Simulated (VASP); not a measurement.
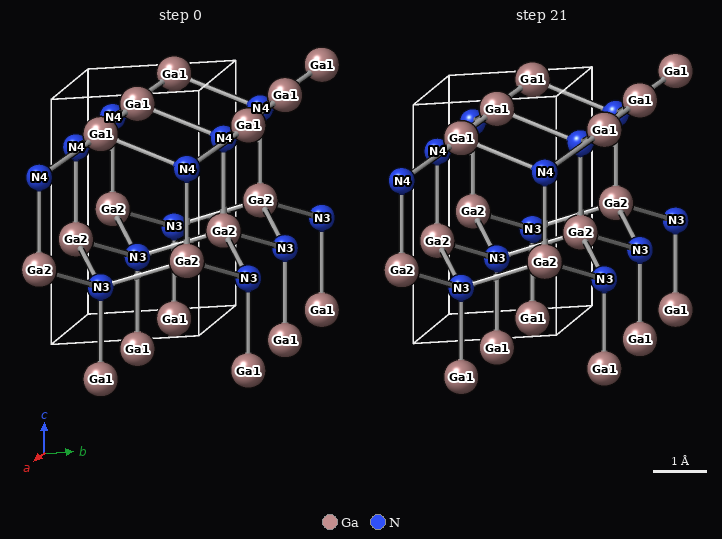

The structure of solid GaN (set up in P6_3mc) before (left) and after (right) a relaxation, at one scale.

A ball-and-stick model of the cell of the calculation, repeated 3 × 2 × 1 with one cell outlined, seen slightly off an axis.

The run lets cell and atoms move.

All numbers below come from Kohn-Sham DFT of a periodic cell, PBE, VASP PAW PBE potentials, recommended in VASP 6.6.1.

Input
```
PREC     = Accurate       # precision mode
ENCUT    = 200            # plane-wave cutoff, eV
EDIFF    = 1E-7           # SCF threshold, eV
ISMEAR   = 0              # smearing method
SIGMA    = 0.02           # smearing width, eV
LREAL    = F              # projectors in reciprocal space
LASPH    = T              # aspherical terms in the spheres
NELM     = 60             # most SCF steps
ALGO     = Normal         # electronic algorithm
ISIF     = 3              # what is computed and relaxed
LWAVE    = F              # write WAVECAR
LCHARG   = F              # write CHGCAR
GGA      = PE             # functional
IBRION   = 2              # ionic algorithm
NSW      = 80             # ionic steps
EDIFFG   = -0.002         # ionic threshold
```

Command:
```bash
cat potpaw_PBE.64/Ga_d/POTCAR potpaw_PBE.64/N/POTCAR > POTCAR
mpirun -np 1 vasp_std > vasp.out
```

Q: Describe what moved and what it gained.

A: The energy falls by 189 meV per atom in 21 geometry steps. The largest force component goes from 0.075 to 0.0014 eV/Å. The pressure goes from −75.25 to −0.01 GPa. The largest moves relative to the cell, 0.005 Å, are those of Ga1, Ga2, N3 and N4. Ga1 goes along +c. By element the largest moves are Ga 0.005 Å, N 0.005 Å. The drawn cell changes as follows: a = b 2.956 → 2.864 Å (−3.1 %), c 4.812 → 4.687 Å (−2.6 %); the volume changes by −8.5 %. Among the contacts that change: Ga1–N3 1.811 → 1.755 Å, Ga1–N4 1.807 → 1.755 Å. The space group stays P6_3mc (No. 186). At step 1 the optimiser overshot: the energy rose above the start, and later steps came back.

Time and hardware: the PBE cell relaxation behind this (4 atoms in its input) took 3.1 min of wall time on one MPI rank of Intel Xeon Platinum 8259CL (Skylake/Cascade Lake). The host was shared with other jobs.

Checking the settings:

A setting needs another look in the VASP run above. ENCUT = 200 eV lies below the default cutoff (ENMAX) of the N potential. An incomplete basis shows most in the stress, where it acts as a false pressure (Pulay stress), and so also in a relaxed cell. The usual choice for stresses is about 1.3 times the largest ENMAX.

So the calculation was run again with this line in the INCAR, all else as before:

```
ENCUT = 520
```

|  | first run | second run |
| --- | --- | --- |
| relaxed volume per atom (Å³) | 8.32 | 11.69 |
| relaxed length of the first cell vector (Å) | 2.864 | 3.212 |
| relaxed length of the third cell vector (Å) | 4.687 | 5.234 |
| gap on the k mesh (eV) | 3.34 | 1.76 |

With the change the relaxed volume per atom grows by 3.37 Å³ (41 %) and the gap falls by 1.58 eV. As far as this setting goes, the second run's values are the better ones. But the second run ends far from its input cell, whose plane waves it kept, so it should be relaxed again from there. The other settings and the input cell are as before, and weren't tested. The table's cell vectors are those of the input file, which needn't be the axes named or drawn above.

Both runs used VASP 6.6.1, the later one in a build with local bug fixes that don't change this comparison. The second took 5.5 min on one core of an Intel Xeon Platinum 8375C, on a shared host.
